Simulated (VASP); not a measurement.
# Run report: Cu, geometry relaxation (part 2 of 2)

The same run, continued: Cu (Fm-3m, 1 atom in the cell); Kohn-Sham DFT of a periodic cell, PBE, VASP PAW PBE potentials, recommended, no spin polarisation (VASP 6.6.1); cutoff 250 eV, 20×20×20 k-mesh, Gaussian smearing of 0.1 eV. The structure derives from an entry of the Crystallography Open Database.

Geometry of the input (Å; fractional positions):
```
0.0000  1.7483  1.7483
1.7483  -0.0000  1.7483
1.7483  1.7483  0.0000
Cu 0.0000  0.0000  0.0000
```

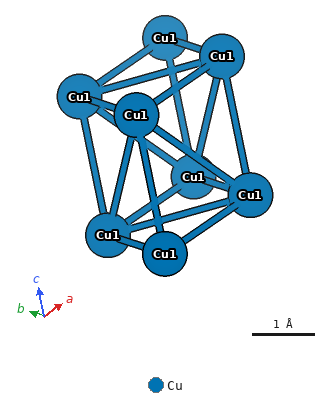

Fig. 1: The geometry at step 2, counting from 0 (ball-and-stick view of the cell of the calculation, seen slightly off an axis; atoms are numbered from 1 in the order of the input).

### Parts of OUTCAR, continued
```
  FORCE on cell =-STRESS in cart. coord.  units (eV):
  Direction    XX          YY          ZZ          XY          YZ          ZX
  --------------------------------------------------------------------------------------
  -------------------------------------------------------------------------------------
  Total       -1.7284501     -1.7284501     -1.7284501      0.0000000      0.0000000      0.0000000
  in kB     -259.1050123   -259.1050123   -259.1050123      0.0000000      0.0000000      0.0000000
  external PRESSURE =    -259.1050123 kB  Pullay stress =       0.0000000 kB

 VOLUME and BASIS-vectors are now :
 -----------------------------------------------------------------------------
  energy-cutoff  :      250.00
  volume of cell :       10.69
      direct lattice vectors                 reciprocal lattice vectors
     0.000000000  1.748318452  1.748318452    -0.285989088  0.285989088  0.285989088
     1.748318452  0.000000000  1.748318452     0.285989088 -0.285989088  0.285989088
     1.748318452  1.748318452  0.000000000     0.285989088  0.285989088 -0.285989088

 POSITION                                       TOTAL-FORCE (eV/Angst)
 -----------------------------------------------------------------------------------
      0.00000      0.00000      0.00000         0.000000     -0.000000     -0.000000
 -----------------------------------------------------------------------------------
    total drift:                               -0.000000     -0.000000     -0.000000

  FREE ENERGIE OF THE ION-ELECTRON SYSTEM (eV)
  ---------------------------------------------------
  free  energy   TOTEN  =        -3.5105991585 eV

  energy  without entropy=       -3.5093793525  energy(sigma->0) =       -3.50998926

--------------------------------------- Ionic step        2  -------------------------------------------

 number of electron      11.0000045 magnetization

 E-fermi :  13.1761     XC(G=0): -14.9685

 val. band max:       13.1679838767   @ k =   0.4500   0.4000   0.0000
 cond. band min:      13.2128646746   @ k =   0.5000   0.3000   0.1500
 fundamental gap:      0.0448807980
 Fermi energy:        13.1761169375

 k-point     1 :       0.0000    0.0000    0.0000
  band No.  band energies     occupation
      1       0.5635      2.00000
      2       8.5975      2.00000
      3       8.5975      2.00000
      4       8.5975      2.00000
      5      10.0358      2.00000
      6      10.0358      2.00000
      7      38.3580      0.00000
      8      44.0114      0.00000
      9      44.0114      0.00000

 k-point     2 :       0.0500    0.0000    0.0000
  band No.  band energies     occupation
      1       0.6827      2.00000
      2       8.5624      2.00000
      3       8.6282      2.00000
      4       8.6282      2.00000
      5      10.0236      2.00000
      6      10.0236      2.00000
      7      38.1363      0.00000
      8      42.4272      0.00000
      9      43.7896      0.00000

 k-point     3 :       0.1000    0.0000    0.0000
  band No.  band energies     occupation
      1       1.0354      2.00000
      2       8.4660      2.00000
      3       8.7088      2.00000
      4       8.7088      2.00000
      5       9.9935      2.00000
      6       9.9935      2.00000
      7      37.0066      0.00000
      8      40.5582      0.00000
      9      43.3027      0.00000

 k-point     4 :       0.1500    0.0000    0.0000
  band No.  band energies     occupation
      1       1.6058      2.00000
      2       8.3253      2.00000
      3       8.8072      2.00000
      4       8.8072      2.00000
      5       9.9753      2.00000
      6       9.9753      2.00000
      7      34.6065      0.00000
      8      39.7491      0.00000
      9      42.7791      0.00000

 k-point     5 :       0.2000    0.0000    0.0000
  band No.  band energies     occupation
      1       2.3616      2.00000
      2       8.1907      2.00000
      3       8.8699      2.00000
      4       8.8699      2.00000
      5      10.0203      2.00000
      6      10.0203      2.00000
      7      31.7695      0.00000
      8      39.2536      0.00000
      9      42.3141      0.00000

 [... the levels of 18 k-points are left out ...]

 k-point    24 :      -0.3500    0.0500    0.0000
  band No.  band energies     occupation
      1       5.0713      2.00000
      2       8.6212      2.00000
      3       8.6950      2.00000
      4       8.8005      2.00000
      5      10.5697      2.00000
      6      11.0204      2.00000
      7      22.8995      0.00000
      8      36.5986      0.00000
      9      40.0339      0.00000

 [... further k-points ...]

------------------------ aborting loop because EDIFF is reached ----------------------------------------

  FORCE on cell =-STRESS in cart. coord.  units (eV):
  Direction    XX          YY          ZZ          XY          YZ          ZX
  --------------------------------------------------------------------------------------
  -------------------------------------------------------------------------------------
  Total        6.5526569      6.5526569      6.5526569     -0.0000000     -0.0000000      0.0000000
  in kB     1275.4855382   1275.4855382   1275.4855382     -0.0000000     -0.0000000      0.0000000
  external PRESSURE =    1275.4855382 kB  Pullay stress =       0.0000000 kB

 VOLUME and BASIS-vectors are now :
 -----------------------------------------------------------------------------
  energy-cutoff  :      250.00
  volume of cell :        8.23
      direct lattice vectors                 reciprocal lattice vectors
     0.000000000  1.602534881  1.602534881    -0.312005689  0.312005689  0.312005689
     1.602534881  0.000000000  1.602534881     0.312005689 -0.312005689  0.312005689
     1.602534881  1.602534881 -0.000000000     0.312005689  0.312005689 -0.312005689

 POSITION                                       TOTAL-FORCE (eV/Angst)
 -----------------------------------------------------------------------------------
      0.00000      1.60253      1.60253        -0.000000     -0.000000      0.000000
 -----------------------------------------------------------------------------------
    total drift:                                0.000000      0.000000      0.000000

  FREE ENERGIE OF THE ION-ELECTRON SYSTEM (eV)
  ---------------------------------------------------
  free  energy   TOTEN  =        -2.8605949873 eV

  energy  without entropy=       -2.8594866956  energy(sigma->0) =       -2.86004084

--------------------------------------- Ionic step        3  -------------------------------------------

 number of electron      11.0000065 magnetization

------------------------ aborting loop because EDIFF is reached ----------------------------------------

  FORCE on cell =-STRESS in cart. coord.  units (eV):
  Direction    XX          YY          ZZ          XY          YZ          ZX
  --------------------------------------------------------------------------------------
  -------------------------------------------------------------------------------------
  Total       -0.0882404     -0.0882404     -0.0882404     -0.0000000      0.0000000      0.0000000
  in kB      -13.8702639    -13.8702639    -13.8702639     -0.0000000      0.0000000      0.0000000
  external PRESSURE =     -13.8702639 kB  Pullay stress =       0.0000000 kB

 VOLUME and BASIS-vectors are now :
 -----------------------------------------------------------------------------
  energy-cutoff  :      250.00
  volume of cell :       10.19
      direct lattice vectors                 reciprocal lattice vectors
     0.000000000  1.720895527  1.720895527    -0.290546400  0.290546400  0.290546400
     1.720895527  0.000000000  1.720895527     0.290546400 -0.290546400  0.290546400
     1.720895527  1.720895527 -0.000000000     0.290546400  0.290546400 -0.290546400

 POSITION                                       TOTAL-FORCE (eV/Angst)
 -----------------------------------------------------------------------------------
      0.00000      0.00000      0.00000         0.000000      0.000000      0.000000
 -----------------------------------------------------------------------------------
    total drift:                               -0.000000     -0.000000     -0.000000

  FREE ENERGIE OF THE ION-ELECTRON SYSTEM (eV)
  ---------------------------------------------------
  free  energy   TOTEN  =        -3.5532295125 eV

  energy  without entropy=       -3.5520456307  energy(sigma->0) =       -3.55263757

--------------------------------------- Ionic step        4  -------------------------------------------

 number of electron      11.0000060 magnetization

 Free energy of the ion-electron system (eV)
  ---------------------------------------------------
  ext. energy  EPLUGINS =         0.00000000
  ---------------------------------------------------
  free energy    TOTEN  =        -3.55335830 eV

  energy without entropy =       -3.55217799  energy(sigma->0) =       -3.55276814

 E-fermi :   9.5763     XC(G=0): -13.6060

 val. band max:        9.5412215036   @ k =   0.5000   0.3000   0.1500
 cond. band min:       9.6048151290   @ k =   0.5000   0.2500   0.1000
 fundamental gap:      0.0635936253
 Fermi energy:         9.5762746561

 k-point     1 :       0.0000    0.0000    0.0000
  band No.  band energies     occupation
      1      -0.9504      2.00000
      2       6.0205      2.00000
      3       6.0205      2.00000
      4       6.0205      2.00000
      5       7.0473      2.00000
      6       7.0473      2.00000
      7      33.4110      0.00000
      8      37.2337      0.00000
      9      37.2337      0.00000

 k-point     2 :       0.0500    0.0000    0.0000
  band No.  band energies     occupation
      1      -0.8487      2.00000
      2       6.0056      2.00000
      3       6.0506      2.00000
      4       6.0507      2.00000
      5       7.0515      2.00000
      6       7.0515      2.00000
      7      33.0460      0.00000
      8      35.7914      0.00000
      9      36.9363      0.00000

 k-point     3 :       0.1000    0.0000    0.0000
  band No.  band energies     occupation
      1      -0.5467      2.00000
      2       5.9688      2.00000
      3       6.1189      2.00000
      4       6.1189      2.00000
      5       7.0462      2.00000
      6       7.0462      2.00000
      7      31.3546      0.00000
      8      34.6446      0.00000
      9      36.3448      0.00000

 k-point     4 :       0.1500    0.0000    0.0000
  band No.  band energies     occupation
      1      -0.0550      2.00000
      2       5.8678      2.00000
      3       6.1966      2.00000
      4       6.1966      2.00000
      5       7.0370      2.00000
      6       7.0370      2.00000
      7      28.7497      0.00000
      8      34.2472      0.00000
      9      35.7466      0.00000

 k-point     5 :       0.2000    0.0000    0.0000
  band No.  band energies     occupation
      1       0.6047      2.00000
      2       5.7730      2.00000
      3       6.2380      2.00000
      4       6.2380      2.00000
      5       7.0690      2.00000
      6       7.0690      2.00000
      7      26.0239      0.00000
      8      33.8954      0.00000
      9      35.2286      0.00000

 [... the levels of 18 k-points are left out ...]

 k-point    24 :      -0.3500    0.0500    0.0000
  band No.  band energies     occupation
      1       3.1581      2.00000
      2       6.0708      2.00000
      3       6.1201      2.00000
      4       6.2390      2.00000
      5       7.4521      2.00000
      6       7.7952      2.00000
      7      17.8231      0.00000
      8      31.0852      0.00000
      9      33.5738      0.00000

 [... further k-points ...]

------------------------ aborting loop because EDIFF is reached ----------------------------------------

  FORCE on cell =-STRESS in cart. coord.  units (eV):
  Direction    XX          YY          ZZ          XY          YZ          ZX
  --------------------------------------------------------------------------------------
  -------------------------------------------------------------------------------------
  Total       -0.0001643     -0.0001643     -0.0001643      0.0000000      0.0000000      0.0000000
  in kB       -0.0259032     -0.0259032     -0.0259032      0.0000000      0.0000000      0.0000000
  external PRESSURE =      -0.0259032 kB  Pullay stress =       0.0000000 kB

 VOLUME and BASIS-vectors are now :
 -----------------------------------------------------------------------------
  energy-cutoff  :      250.00
  volume of cell :       10.16
      direct lattice vectors                 reciprocal lattice vectors
     0.000000000  1.719322818  1.719322818    -0.290812170  0.290812170  0.290812170
     1.719322818  0.000000000  1.719322818     0.290812170 -0.290812170  0.290812170
     1.719322818  1.719322818 -0.000000000     0.290812170  0.290812170 -0.290812170

 POSITION                                       TOTAL-FORCE (eV/Angst)
 -----------------------------------------------------------------------------------
      0.00000      1.71932      1.71932         0.000000      0.000000      0.000000
 -----------------------------------------------------------------------------------
    total drift:                                0.000000      0.000000      0.000000

  FREE ENERGIE OF THE ION-ELECTRON SYSTEM (eV)
  ---------------------------------------------------
  free  energy   TOTEN  =        -3.5533583015 eV

  energy  without entropy=       -3.5521779873  energy(sigma->0) =       -3.55276814

 reached required accuracy - stopping structural energy minimisation
```

### CONTCAR
```
Cu
   1.00000000000000
     0.0000000000000000    1.7193228184981895    1.7193228184981895
     1.7193228184981895    0.0000000000000000    1.7193228184981895
     1.7193228184981895    1.7193228184981895   -0.0000000000000000
  Cu
     1
Direct
     1.0000000000000000    0.0000000000000000    0.0000000000000000

  0.00000000E+00  0.00000000E+00  0.00000000E+00
```

### Trajectory as extended XYZ (Å, eV, eV/Å), 4 frames, from step=0 to step=3
```
1
Lattice="0.0000 1.7483 1.7483 1.7483 0.0000 1.7483 1.7483 1.7483 0.0000" Properties=species:S:1:pos:R:3:forces:R:3 step=0 energy=-3.51060
Cu    0.0000    0.0000    0.0000    0.0000   0.0000   0.0000
1
Lattice="0.0000 1.6025 1.6025 1.6025 0.0000 1.6025 1.6025 1.6025 -0.0000" Properties=species:S:1:pos:R:3:forces:R:3 step=1 energy=-2.86059
Cu    0.0000    1.6025    1.6025    0.0000   0.0000   0.0000
1
Lattice="0.0000 1.7209 1.7209 1.7209 0.0000 1.7209 1.7209 1.7209 -0.0000" Properties=species:S:1:pos:R:3:forces:R:3 step=2 energy=-3.55323
Cu    0.0000    0.0000    0.0000    0.0000   0.0000   0.0000
1
Lattice="0.0000 1.7193 1.7193 1.7193 0.0000 1.7193 1.7193 1.7193 -0.0000" Properties=species:S:1:pos:R:3:forces:R:3 step=3 energy=-3.55336
Cu    0.0000    1.7193    1.7193    0.0000   0.0000   0.0000
```

Time and hardware: the PBE cell relaxation behind this took 33 s of wall time on one MPI rank of Intel Xeon Platinum 8375C (Ice Lake). Launch command: `mpirun -np 1 vasp_std > vasp.out`. The host was shared, so the time is rough.

Follow-up:

A setting needs another look in the VASP run above. ENCUT = 250 eV lies below the default cutoff (ENMAX) of the Cu potential. An incomplete basis shows most in the stress, where it acts as a false pressure (Pulay stress), and so also in a relaxed cell. The usual choice for stresses is about 1.3 times the largest ENMAX.

So the calculation was run again with this line in the INCAR, and nothing else changed:

```
ENCUT = 390
```

|  | first run | second run |
| --- | --- | --- |
| relaxed volume per atom (Å³) | 10.16 | 11.99 |
| relaxed length of the first cell vector (Å) | 2.431 | 2.569 |

With the change the relaxed volume per atom grows by 1.83 Å³ (18 %). As far as this setting goes, the second run's values are the better ones. But the second run ends far from its input cell, whose plane waves it kept, so it should be relaxed again from there. The other settings and the input cell are as before, and weren't tested.

Both runs used VASP 6.6.1, the later one in a build with local bug fixes that don't change this comparison. The second took 14 s on one core of an Intel Xeon 6975P-C, on a shared host.
